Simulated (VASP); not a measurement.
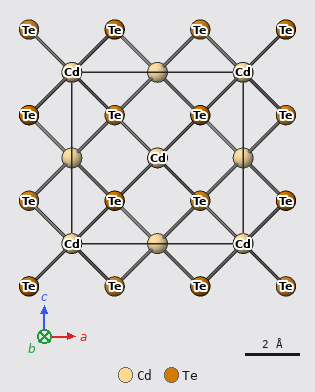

This is the input geometry for a relaxation of solid CdTe (set up in F-43m). The picture is a ball-and-stick view of the conventional cell (4 times the calculation's cell), seen along the b axis. Lengths and directions refer to the drawn axes.

The run lets cell and atoms move.

The calculation used Kohn-Sham DFT of a periodic cell, PBE, VASP PAW PBE potentials, recommended (VASP).

Input file:
```
SYSTEM = CdTe
PREC     = Accurate       ! precision mode
ENCUT    = 200            ! plane-wave cutoff, eV
EDIFF    = 1E-7           ! SCF threshold, eV
ISMEAR   = 0              ! smearing method
SIGMA    = 0.02           ! smearing width, eV
LREAL    = .False.        ! projectors in reciprocal space
LASPH    = .True.         ! aspherical terms in the spheres
NELM     = 100            ! most SCF steps
ALGO     = Normal         ! electronic algorithm
ISIF     = 3              ! what is computed and relaxed
LWAVE    = .False.        ! write WAVECAR
LCHARG   = .False.        ! write CHGCAR
GGA      = PE             ! functional
IBRION   = 2              ! ionic algorithm
NSW      = 80             ! ionic steps
EDIFFG   = -0.002         ! ionic threshold
```

Command:
```bash
cat potpaw_PBE.64/Cd/POTCAR potpaw_PBE.64/Te/POTCAR > POTCAR
mpirun -np 1 vasp_std > vasp.out
```

The structure:
```
CELL_PARAMETERS angstrom
0.00000 3.20500 3.20500
3.20500 0.00000 3.20500
3.20500 3.20500 0.00000
ATOMIC_POSITIONS crystal
Cd 0.00000 0.00000 0.00000
Te 0.25000 0.25000 0.25000
```

### Predict the outcome.

No atom moves by more than 0.005 Å relative to the cell. The drawn cell changes as follows: a = b = c 6.410 → 6.067 Å (−5.3 %); the volume changes by −15.2 %. Among the contacts that change: Cd–Te 2.776 → 2.627 Å. The space group stays F-43m (No. 216). After 7 geometry steps the energy has fallen by 1.057 eV per cell of the calculation. All forces vanish by symmetry, so only the cell relaxes. Pressure: −33.08 GPa at the start and 0.00 GPa at the end. At step 1 the optimiser overshot: the energy rose above the start, and later steps came back. The volume changes by over a tenth within one run on a fixed set of plane waves, so the end point should be relaxed again from the new cell. It ran on 1 thread of Intel(R) Xeon(R) Platinum 8488C (Sapphire Rapids), with other jobs on the host.

Step by step:

```csv
step,"E − E(0), meV/atom","pressure, GPa","volume, Å³/atom"
0,0.00,-33.08,32.922
1,21766.39,912.40,9.994
2,-518.36,-4.77,28.595
3,-526.43,-2.15,28.222
4,-528.47,-0.05,27.928
5,-528.30,0.64,27.834
6,-526.65,-2.04,28.206
7,-528.47,0.00,27.921
```

After the run, drawn alike:

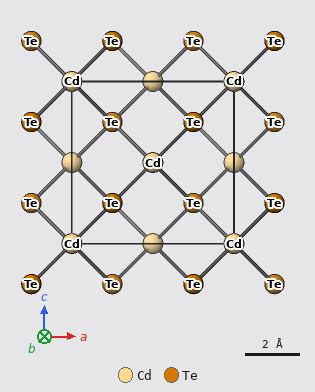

Timing: the PBE cell relaxation behind this (2 atoms in its input) needed 38 s (wall time) on one MPI rank of Intel Xeon Platinum 8488C (Sapphire Rapids). The machine was shared with other jobs.

Refining the calculation:

There is a fault in the input of the VASP run above. ENCUT = 200 eV lies below the default cutoff (ENMAX) of the Cd potential. An incomplete basis shows most in the stress, where it acts as a false pressure (Pulay stress), and so also in a relaxed cell. The usual choice for stresses is about 1.3 times the largest ENMAX.

So the calculation was run again with this line in the INCAR, all else as before:

```
ENCUT = 360
```

|  | first run | second run |
| --- | --- | --- |
| relaxed volume per atom (Å³) | 27.92 | 36.12 |
| relaxed length of the first cell vector (Å) | 4.290 | 4.675 |
| gap on the k mesh (eV) | 1.38 | 0.59 |

With the change the relaxed volume per atom grows by 8.20 Å³ (29 %) and the gap falls by 0.79 eV. As far as this setting goes, the second run's values are the better ones. But the second run ends far from its input cell, whose plane waves it kept, so it should be relaxed again from there. The other settings and the input cell are as before, and weren't tested. The table's cell vectors are those of the input file, which needn't be the axes named or drawn above.

Both runs used VASP 6.6.1, the later one in a build with local bug fixes that don't change this comparison. The second took 30 s on one core of an Intel Xeon 6975P-C, on a shared host.
